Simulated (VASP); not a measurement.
**Geometry relaxation, with input and output: AlSiCN (part 5 of 5)**

AlSiCN (interface cell, 16 atoms in the cell); Kohn-Sham DFT of a periodic cell, LDA, VASP PAW LDA potentials, recommended, no spin polarisation (VASP 6.6.1); cutoff 220 eV, 3×2×1 k-mesh, Gaussian smearing of 0.05 eV. 

Geometry of the input (Å; fractional positions):
```
3.1023  0.0000  0.0000
0.0000  5.0257  0.0000
0.0000  0.0000  10.7470
Al 0.0000  0.0000  0.1685
Al 0.5000  0.0000  0.4213
Al 0.5000  0.5000  0.0843
Al 0.0000  0.5000  0.3370
N  0.0000  0.6220  0.1685
N  0.5000  0.6220  0.4213
N  0.5000  0.1220  0.0843
N  0.0000  0.1220  0.3370
Si 0.0000  0.0000  0.6704
Si 0.5000  0.0000  0.9176
Si 0.5000  0.5000  0.5880
Si 0.0000  0.5000  0.8352
C  0.0000  0.6220  0.6704
C  0.5000  0.6220  0.9176
C  0.5000  0.1220  0.5880
C  0.0000  0.1220  0.8352
```

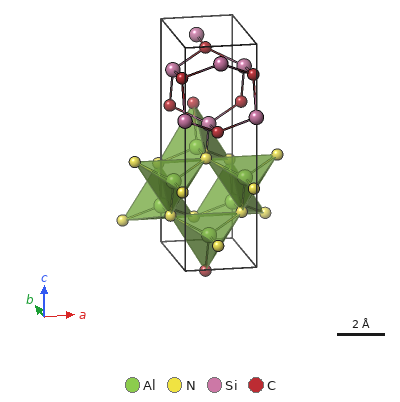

*The geometry at step 15, counting from 0 (polyhedral view of the cell of the calculation, seen slightly off an axis; polyhedra are completed across the faces of the cell).*

### Trajectory as extended XYZ, continued
```
16
Lattice="3.1023 0.0000 0.0000 0.0000 5.0257 0.0000 0.0000 0.0000 9.7993" Properties=species:S:1:pos:R:3:forces:R:3 step=8 energy=-133.16451
Al    0.0000    4.9833    1.6046    0.0000  -0.1070   0.1203
Al    1.5511    5.0043    4.0749    0.0000  -0.0003   0.0250
Al    1.5511    2.4914    0.8793    0.0000  -0.0003  -0.0250
Al    0.0000    2.4704    3.3496    0.0000  -0.1070  -0.1203
N     0.0000    3.1297    1.6599    0.0000  -0.1945   0.0227
N     1.5511    3.1111    4.1101    0.0000  -0.0395  -0.1293
N     1.5511    0.5982    0.8441    0.0000  -0.0395   0.1293
N     0.0000    0.6168    3.2943    0.0000  -0.1945  -0.0227
Si    0.0000    0.0072    6.5566    0.0000   0.1040  -0.0490
Si    1.5511    5.0125    8.9923    0.0000   0.0030  -0.0181
Si    1.5511    2.4996    5.7612    0.0000   0.0030   0.0181
Si    0.0000    2.5201    8.1969    0.0000   0.1040   0.0490
C     0.0000    3.1555    6.4800    0.0000   0.1450  -0.1444
C     1.5511    3.1775    8.9179    0.0000   0.0893  -0.0009
C     1.5511    0.6646    5.8356    0.0000   0.0893   0.0009
C     0.0000    0.6427    8.2735    0.0000   0.1450   0.1444
16
Lattice="3.1023 0.0000 0.0000 0.0000 5.0257 0.0000 0.0000 0.0000 9.7949" Properties=species:S:1:pos:R:3:forces:R:3 step=9 energy=-133.16553
Al    0.0000    4.9801    1.6026    0.0000  -0.0849   0.1346
Al    1.5511    5.0030    4.0718    0.0000   0.0168   0.0791
Al    1.5511    2.4901    0.8801    0.0000   0.0168  -0.0791
Al    0.0000    2.4672    3.3493    0.0000  -0.0849  -0.1346
N     0.0000    3.1278    1.6605    0.0000  -0.1960   0.0093
N     1.5511    3.1110    4.1075    0.0000  -0.0453  -0.2049
N     1.5511    0.5981    0.8445    0.0000  -0.0453   0.2049
N     0.0000    0.6149    3.2915    0.0000  -0.1960  -0.0093
Si    0.0000    0.0097    6.5571    0.0000   0.0777  -0.1036
Si    1.5511    5.0142    8.9923    0.0000  -0.0316  -0.1490
Si    1.5511    2.5013    5.7546    0.0000  -0.0316   0.1490
Si    0.0000    2.5226    8.1898    0.0000   0.0777   0.1036
C     0.0000    3.1576    6.4749    0.0000   0.1428  -0.1676
C     1.5511    3.1778    8.9126    0.0000   0.1204   0.0448
C     1.5511    0.6649    5.8343    0.0000   0.1204  -0.0448
C     0.0000    0.6447    8.2720    0.0000   0.1428   0.1676
16
Lattice="3.1023 0.0000 0.0000 0.0000 5.0257 0.0000 0.0000 0.0000 9.8211" Properties=species:S:1:pos:R:3:forces:R:3 step=10 energy=-133.17856
Al    0.0000    4.9693    1.6086    0.0000  -0.0490   0.1369
Al    1.5511    5.0003    4.0824    0.0000   0.0028   0.1543
Al    1.5511    2.4875    0.8828    0.0000   0.0028  -0.1543
Al    0.0000    2.4565    3.3566    0.0000  -0.0490  -0.1369
N     0.0000    3.1163    1.6685    0.0000  -0.1228  -0.0883
N     1.5511    3.1091    4.1095    0.0000  -0.1447  -0.0369
N     1.5511    0.5963    0.8557    0.0000  -0.1447   0.0369
N     0.0000    0.6035    3.2967    0.0000  -0.1228   0.0883
Si    0.0000    0.0185    6.5791    0.0000   0.0956  -0.0313
Si    1.5511    5.0172    9.0210    0.0000   0.0764  -0.0442
Si    1.5511    2.5043    5.7653    0.0000   0.0764   0.0442
Si    0.0000    2.5313    8.2072    0.0000   0.0956   0.0313
C     0.0000    3.1674    6.4809    0.0000   0.0479   0.0790
C     1.5511    3.1828    8.9348    0.0000   0.0937   0.1051
C     1.5511    0.6700    5.8515    0.0000   0.0937  -0.1051
C     0.0000    0.6546    8.3053    0.0000   0.0479  -0.0790
16
Lattice="3.1023 0.0000 0.0000 0.0000 5.0257 0.0000 0.0000 0.0000 9.8279" Properties=species:S:1:pos:R:3:forces:R:3 step=11 energy=-133.17916
Al    0.0000    4.9665    1.6102    0.0000  -0.0396   0.1375
Al    1.5511    4.9997    4.0852    0.0000  -0.0009   0.1730
Al    1.5511    2.4868    0.8835    0.0000  -0.0009  -0.1730
Al    0.0000    2.4537    3.3585    0.0000  -0.0396  -0.1375
N     0.0000    3.1133    1.6706    0.0000  -0.1037  -0.1137
N     1.5511    3.1086    4.1100    0.0000  -0.1702   0.0061
N     1.5511    0.5958    0.8587    0.0000  -0.1702  -0.0061
N     0.0000    0.6005    3.2981    0.0000  -0.1037   0.1137
Si    0.0000    0.0208    6.5848    0.0000   0.0995  -0.0140
Si    1.5511    5.0180    9.0285    0.0000   0.1041  -0.0177
Si    1.5511    2.5051    5.7681    0.0000   0.1041   0.0177
Si    0.0000    2.5336    8.2117    0.0000   0.0995   0.0140
C     0.0000    3.1700    6.4825    0.0000   0.0238   0.1414
C     1.5511    3.1841    8.9406    0.0000   0.0870   0.1202
C     1.5511    0.6713    5.8559    0.0000   0.0870  -0.1202
C     0.0000    0.6572    8.3140    0.0000   0.0238  -0.1414
16
Lattice="3.1023 0.0000 0.0000 0.0000 5.0257 0.0000 0.0000 0.0000 9.8199" Properties=species:S:1:pos:R:3:forces:R:3 step=12 energy=-133.19047
Al    0.0000    4.9576    1.6151    0.0000  -0.0862   0.0265
Al    1.5511    4.9978    4.0880    0.0000  -0.1157   0.0447
Al    1.5511    2.4849    0.8766    0.0000  -0.1157  -0.0447
Al    0.0000    2.4447    3.3495    0.0000  -0.0862  -0.0265
N     0.0000    3.1015    1.6675    0.0000   0.0009  -0.2040
N     1.5511    3.1011    4.1006    0.0000  -0.0835   0.0372
N     1.5511    0.5882    0.8640    0.0000  -0.0835  -0.0372
N     0.0000    0.5887    3.2971    0.0000   0.0009   0.2040
Si    0.0000    0.0306    6.5821    0.0000   0.0621  -0.0739
Si    1.5511    5.0239    9.0237    0.0000   0.0915  -0.0002
Si    1.5511    2.5111    5.7608    0.0000   0.0915   0.0002
Si    0.0000    2.5434    8.2024    0.0000   0.0621   0.0739
C     0.0000    3.1778    6.4746    0.0000   0.0544   0.1404
C     1.5511    3.1908    8.9366    0.0000   0.0767  -0.0466
C     1.5511    0.6780    5.8479    0.0000   0.0767   0.0466
C     0.0000    0.6649    8.3099    0.0000   0.0544  -0.1404
16
Lattice="3.1023 0.0000 0.0000 0.0000 5.0257 0.0000 0.0000 0.0000 9.8129" Properties=species:S:1:pos:R:3:forces:R:3 step=13 energy=-133.19360
Al    0.0000    4.9497    1.6194    0.0000  -0.1288  -0.0742
Al    1.5511    4.9961    4.0904    0.0000  -0.2154  -0.0703
Al    1.5511    2.4833    0.8707    0.0000  -0.2154   0.0703
Al    0.0000    2.4369    3.3417    0.0000  -0.1288   0.0742
N     0.0000    3.0912    1.6649    0.0000   0.0939  -0.2868
N     1.5511    3.0945    4.0924    0.0000  -0.0085   0.0657
N     1.5511    0.5816    0.8687    0.0000  -0.0085  -0.0657
N     0.0000    0.5783    3.2962    0.0000   0.0939   0.2868
Si    0.0000    0.0391    6.5797    0.0000   0.0299  -0.1272
Si    1.5511    0.0034    9.0195    0.0000   0.0796   0.0159
Si    1.5511    2.5162    5.7544    0.0000   0.0796  -0.0159
Si    0.0000    2.5520    8.1942    0.0000   0.0299   0.1272
C     0.0000    3.1846    6.4677    0.0000   0.0805   0.1386
C     1.5511    3.1967    8.9331    0.0000   0.0689  -0.1961
C     1.5511    0.6839    5.8408    0.0000   0.0689   0.1961
C     0.0000    0.6717    8.3062    0.0000   0.0805  -0.1386
16
Lattice="3.1023 0.0000 0.0000 0.0000 5.0257 0.0000 0.0000 0.0000 9.8158" Properties=species:S:1:pos:R:3:forces:R:3 step=14 energy=-133.20172
Al    0.0000    4.9414    1.6227    0.0000  -0.0626  -0.0452
Al    1.5511    4.9909    4.0945    0.0000  -0.1945  -0.0102
Al    1.5511    2.4781    0.8681    0.0000  -0.1945   0.0102
Al    0.0000    2.4285    3.3399    0.0000  -0.0626   0.0452
N     0.0000    3.0850    1.6590    0.0000   0.0513  -0.1399
N     1.5511    3.0893    4.0907    0.0000   0.0263   0.0230
N     1.5511    0.5764    0.8718    0.0000   0.0263  -0.0230
N     0.0000    0.5721    3.3036    0.0000   0.0513   0.1399
Si    0.0000    0.0462    6.5811    0.0000   0.0099  -0.0800
Si    1.5511    0.0088    9.0243    0.0000   0.0556  -0.0667
Si    1.5511    2.5217    5.7541    0.0000   0.0556   0.0667
Si    0.0000    2.5591    8.1973    0.0000   0.0099   0.0800
C     0.0000    3.1912    6.4704    0.0000   0.0711   0.0732
C     1.5511    3.2025    8.9344    0.0000   0.0429  -0.1354
C     1.5511    0.6896    5.8440    0.0000   0.0429   0.1354
C     0.0000    0.6784    8.3079    0.0000   0.0711  -0.0732
16
Lattice="3.1023 0.0000 0.0000 0.0000 5.0257 0.0000 0.0000 0.0000 9.8202" Properties=species:S:1:pos:R:3:forces:R:3 step=15 energy=-133.20631
Al    0.0000    4.9288    1.6277    0.0000   0.0357  -0.0055
Al    1.5511    4.9831    4.1006    0.0000  -0.1629   0.0792
Al    1.5511    2.4703    0.8642    0.0000  -0.1629  -0.0792
Al    0.0000    2.4159    3.3371    0.0000   0.0357   0.0055
N     0.0000    3.0756    1.6501    0.0000  -0.0105   0.0776
N     1.5511    3.0814    4.0883    0.0000   0.0786  -0.0416
N     1.5511    0.5686    0.8765    0.0000   0.0786   0.0416
N     0.0000    0.5628    3.3147    0.0000  -0.0105  -0.0776
Si    0.0000    0.0569    6.5832    0.0000  -0.0202  -0.0096
Si    1.5511    0.0170    9.0314    0.0000   0.0189  -0.1917
Si    1.5511    2.5299    5.7536    0.0000   0.0189   0.1917
Si    0.0000    2.5698    8.2018    0.0000  -0.0202   0.0096
C     0.0000    3.2013    6.4745    0.0000   0.0571  -0.0264
C     1.5511    3.2111    8.9363    0.0000   0.0032  -0.0471
C     1.5511    0.6983    5.8487    0.0000   0.0032   0.0471
C     0.0000    0.6885    8.3105    0.0000   0.0571   0.0264
16
Lattice="3.1023 0.0000 0.0000 0.0000 5.0257 0.0000 0.0000 0.0000 9.8175" Properties=species:S:1:pos:R:3:forces:R:3 step=16 energy=-133.20923
Al    0.0000    4.9260    1.6283    0.0000   0.0213  -0.0157
Al    1.5511    4.9770    4.1025    0.0000  -0.0567   0.0223
Al    1.5511    2.4641    0.8609    0.0000  -0.0567  -0.0223
Al    0.0000    2.4132    3.3351    0.0000   0.0213   0.0157
N     0.0000    3.0727    1.6487    0.0000  -0.0203   0.0321
N     1.5511    3.0810    4.0849    0.0000   0.0090   0.0664
N     1.5511    0.5682    0.8785    0.0000   0.0090  -0.0664
N     0.0000    0.5599    3.3147    0.0000  -0.0203  -0.0321
Si    0.0000    0.0595    6.5809    0.0000   0.0034   0.0168
Si    1.5511    0.0198    9.0252    0.0000   0.0058  -0.0453
Si    1.5511    2.5327    5.7557    0.0000   0.0058   0.0453
Si    0.0000    2.5724    8.2000    0.0000   0.0034  -0.0168
C     0.0000    3.2056    6.4725    0.0000   0.0359  -0.0026
C     1.5511    3.2137    8.9321    0.0000   0.0016  -0.0309
C     1.5511    0.7008    5.8488    0.0000   0.0016   0.0309
C     0.0000    0.6927    8.3085    0.0000   0.0359   0.0026
16
Lattice="3.1023 0.0000 0.0000 0.0000 5.0257 0.0000 0.0000 0.0000 9.8164" Properties=species:S:1:pos:R:3:forces:R:3 step=17 energy=-133.20952
Al    0.0000    4.9249    1.6286    0.0000   0.0152  -0.0199
Al    1.5511    4.9744    4.1034    0.0000  -0.0112  -0.0020
Al    1.5511    2.4615    0.8595    0.0000  -0.0112   0.0020
Al    0.0000    2.4120    3.3343    0.0000   0.0152   0.0199
N     0.0000    3.0715    1.6481    0.0000  -0.0248   0.0130
N     1.5511    3.0809    4.0835    0.0000  -0.0208   0.1112
N     1.5511    0.5680    0.8793    0.0000  -0.0208  -0.1112
N     0.0000    0.5586    3.3147    0.0000  -0.0248  -0.0130
Si    0.0000    0.0606    6.5799    0.0000   0.0133   0.0276
Si    1.5511    0.0210    9.0226    0.0000  -0.0001   0.0160
Si    1.5511    2.5338    5.7566    0.0000  -0.0001  -0.0160
Si    0.0000    2.5735    8.1993    0.0000   0.0133  -0.0276
C     0.0000    3.2074    6.4716    0.0000   0.0274   0.0072
C     1.5511    3.2148    8.9304    0.0000   0.0011  -0.0242
C     1.5511    0.7019    5.8489    0.0000   0.0011   0.0242
C     0.0000    0.6945    8.3076    0.0000   0.0274  -0.0072
16
Lattice="3.1023 0.0000 0.0000 0.0000 5.0257 0.0000 0.0000 0.0000 9.8086" Properties=species:S:1:pos:R:3:forces:R:3 step=18 energy=-133.21016
Al    0.0000    4.9245    1.6270    0.0000  -0.0074  -0.0494
Al    1.5511    4.9725    4.1009    0.0000   0.0159  -0.0021
Al    1.5511    2.4596    0.8580    0.0000   0.0159   0.0021
Al    0.0000    2.4117    3.3318    0.0000  -0.0074   0.0494
N     0.0000    3.0701    1.6469    0.0000  -0.0065  -0.0066
N     1.5511    3.0802    4.0825    0.0000  -0.0193   0.0287
N     1.5511    0.5674    0.8763    0.0000  -0.0193  -0.0287
N     0.0000    0.5572    3.3120    0.0000  -0.0065   0.0066
Si    0.0000    0.0616    6.5753    0.0000   0.0121   0.0134
Si    1.5511    0.0217    9.0149    0.0000  -0.0172  -0.0328
Si    1.5511    2.5346    5.7526    0.0000  -0.0172   0.0328
Si    0.0000    2.5745    8.1922    0.0000   0.0121  -0.0134
C     0.0000    3.2092    6.4665    0.0000   0.0132  -0.0116
C     1.5511    3.2155    8.9222    0.0000   0.0091  -0.0064
C     1.5511    0.7026    5.8453    0.0000   0.0091   0.0064
C     0.0000    0.6963    8.3009    0.0000   0.0132   0.0116
16
Lattice="3.1023 0.0000 0.0000 0.0000 5.0257 0.0000 0.0000 0.0000 9.8079" Properties=species:S:1:pos:R:3:forces:R:3 step=19 energy=-133.21017
Al    0.0000    4.9245    1.6269    0.0000  -0.0092  -0.0517
Al    1.5511    4.9723    4.1007    0.0000   0.0183  -0.0021
Al    1.5511    2.4594    0.8579    0.0000   0.0183   0.0021
Al    0.0000    2.4116    3.3316    0.0000  -0.0092   0.0517
N     0.0000    3.0699    1.6468    0.0000  -0.0054  -0.0081
N     1.5511    3.0802    4.0825    0.0000  -0.0192   0.0227
N     1.5511    0.5673    0.8761    0.0000  -0.0192  -0.0227
N     0.0000    0.5571    3.3118    0.0000  -0.0054   0.0081
Si    0.0000    0.0617    6.5749    0.0000   0.0120   0.0123
Si    1.5511    0.0218    9.0142    0.0000  -0.0185  -0.0367
Si    1.5511    2.5346    5.7522    0.0000  -0.0185   0.0367
Si    0.0000    2.5746    8.1916    0.0000   0.0120  -0.0123
C     0.0000    3.2093    6.4661    0.0000   0.0123  -0.0128
C     1.5511    3.2155    8.9215    0.0000   0.0098  -0.0053
C     1.5511    0.7027    5.8450    0.0000   0.0098   0.0053
C     0.0000    0.6965    8.3003    0.0000   0.0123   0.0128
16
Lattice="3.1023 0.0000 0.0000 0.0000 5.0257 0.0000 0.0000 0.0000 9.8092" Properties=species:S:1:pos:R:3:forces:R:3 step=20 energy=-133.21050
Al    0.0000    4.9241    1.6257    0.0000  -0.0049  -0.0208
Al    1.5511    4.9721    4.1015    0.0000   0.0139   0.0036
Al    1.5511    2.4592    0.8578    0.0000   0.0139  -0.0036
Al    0.0000    2.4113    3.3335    0.0000  -0.0049   0.0208
N     0.0000    3.0693    1.6468    0.0000  -0.0099   0.0162
N     1.5511    3.0795    4.0845    0.0000  -0.0091   0.0083
N     1.5511    0.5666    0.8748    0.0000  -0.0091  -0.0083
N     0.0000    0.5564    3.3124    0.0000  -0.0099  -0.0162
Si    0.0000    0.0624    6.5763    0.0000   0.0122   0.0065
Si    1.5511    0.0216    9.0143    0.0000  -0.0026  -0.0256
Si    1.5511    2.5344    5.7542    0.0000  -0.0026   0.0256
Si    0.0000    2.5753    8.1921    0.0000   0.0122  -0.0065
C     0.0000    3.2103    6.4667    0.0000   0.0031   0.0015
C     1.5511    3.2161    8.9221    0.0000  -0.0027   0.0010
C     1.5511    0.7032    5.8463    0.0000  -0.0027  -0.0010
C     0.0000    0.6975    8.3018    0.0000   0.0031  -0.0015
16
Lattice="3.1023 0.0000 0.0000 0.0000 5.0257 0.0000 0.0000 0.0000 9.8103" Properties=species:S:1:pos:R:3:forces:R:3 step=21 energy=-133.21059
Al    0.0000    4.9238    1.6247    0.0000  -0.0015   0.0049
Al    1.5511    4.9719    4.1021    0.0000   0.0103   0.0081
Al    1.5511    2.4590    0.8577    0.0000   0.0103  -0.0081
Al    0.0000    2.4110    3.3351    0.0000  -0.0015  -0.0049
N     0.0000    3.0687    1.6469    0.0000  -0.0135   0.0359
N     1.5511    3.0788    4.0861    0.0000  -0.0010  -0.0028
N     1.5511    0.5660    0.8737    0.0000  -0.0010   0.0028
N     0.0000    0.5559    3.3129    0.0000  -0.0135  -0.0359
Si    0.0000    0.0630    6.5775    0.0000   0.0122   0.0018
Si    1.5511    0.0214    9.0143    0.0000   0.0108  -0.0160
Si    1.5511    2.5342    5.7558    0.0000   0.0108   0.0160
Si    0.0000    2.5758    8.1926    0.0000   0.0122  -0.0018
C     0.0000    3.2112    6.4672    0.0000  -0.0045   0.0136
C     1.5511    3.2165    8.9227    0.0000  -0.0130   0.0058
C     1.5511    0.7036    5.8474    0.0000  -0.0130  -0.0058
C     0.0000    0.6983    8.3030    0.0000  -0.0045  -0.0136
16
Lattice="3.1023 0.0000 0.0000 0.0000 5.0257 0.0000 0.0000 0.0000 9.8111" Properties=species:S:1:pos:R:3:forces:R:3 step=22 energy=-133.21068
Al    0.0000    4.9236    1.6244    0.0000  -0.0093   0.0000
Al    1.5511    4.9721    4.1028    0.0000   0.0012  -0.0098
Al    1.5511    2.4593    0.8574    0.0000   0.0012   0.0098
Al    0.0000    2.4108    3.3358    0.0000  -0.0093   0.0000
N     0.0000    3.0681    1.6481    0.0000  -0.0029   0.0094
N     1.5511    3.0785    4.0869    0.0000   0.0009   0.0106
N     1.5511    0.5657    0.8733    0.0000   0.0009  -0.0106
N     0.0000    0.5552    3.3121    0.0000  -0.0029  -0.0094
Si    0.0000    0.0636    6.5783    0.0000  -0.0005  -0.0068
Si    1.5511    0.0216    9.0141    0.0000   0.0062   0.0083
Si    1.5511    2.5345    5.7572    0.0000   0.0062  -0.0083
Si    0.0000    2.5765    8.1930    0.0000  -0.0005   0.0068
C     0.0000    3.2114    6.4680    0.0000   0.0033   0.0144
C     1.5511    3.2163    8.9234    0.0000   0.0010   0.0014
C     1.5511    0.7034    5.8479    0.0000   0.0010  -0.0014
C     0.0000    0.6985    8.3033    0.0000   0.0033  -0.0144
```

### Summary

- outcome: converged
- electrons treated: 64
- free energy: −133.2107 eV
- gap on the k-point mesh: 2.71 eV
- final volume: 152.97 Å³
- largest force (length of the vector) at the end: 0.015 eV/Å
- hardware: 8 threads of Intel Xeon (Sapphire Rapids), 192 GiB of memory available, shared host
- wall time: 24 s (CPU time 2.6 min)
- peak memory: 0.12 GiB

The mesh needn't hold the band edges, so the true gap of this method can differ. The k-point mesh may be coarse for a cell of this size, so the results may not be converged. The volume changed by more than 5 % on the plane waves of the start, so the result carries a basis error; a second relaxation from the end is advised.

A closer look at the VASP input:

There is a fault in the input of the VASP run above. ENCUT = 220 eV lies below the default cutoff (ENMAX) of the N potential. An incomplete basis shows most in the stress, where it acts as a false pressure (Pulay stress), and so also in a relaxed cell. The usual choice for stresses is about 1.3 times the largest ENMAX.

So the calculation was run again with this line in the INCAR, and nothing else changed:

```
ENCUT = 520
```

|  | first run | second run |
| --- | --- | --- |
| relaxed volume per atom (Å³) | 9.56 | 10.31 |
| relaxed length of the third cell vector (Å) | 9.811 | 10.578 |
| gap on the k mesh (eV) | 2.71 | 2.82 |

With the change the relaxed volume per atom grows by 0.75 Å³ (7.8 %) and the gap rises by 0.11 eV. As far as this setting goes, the second run's values are the better ones. The other settings and the input cell are as before, and weren't tested. Both runs hold part of the cell fixed (LATTICE_CONSTRAINTS).

Both runs used VASP 6.6.1, the later one in a build with local bug fixes that don't change this comparison. The second took 142 s on one core of an Intel Xeon 6975P-C, on a shared host.

The run was launched with:

```sh
cat potpaw_LDA.64/Al/POTCAR potpaw_LDA.64/N/POTCAR potpaw_LDA.64/Si/POTCAR potpaw_LDA.64/C/POTCAR > POTCAR
mpirun -np 8 vasp_std > vasp.out
```
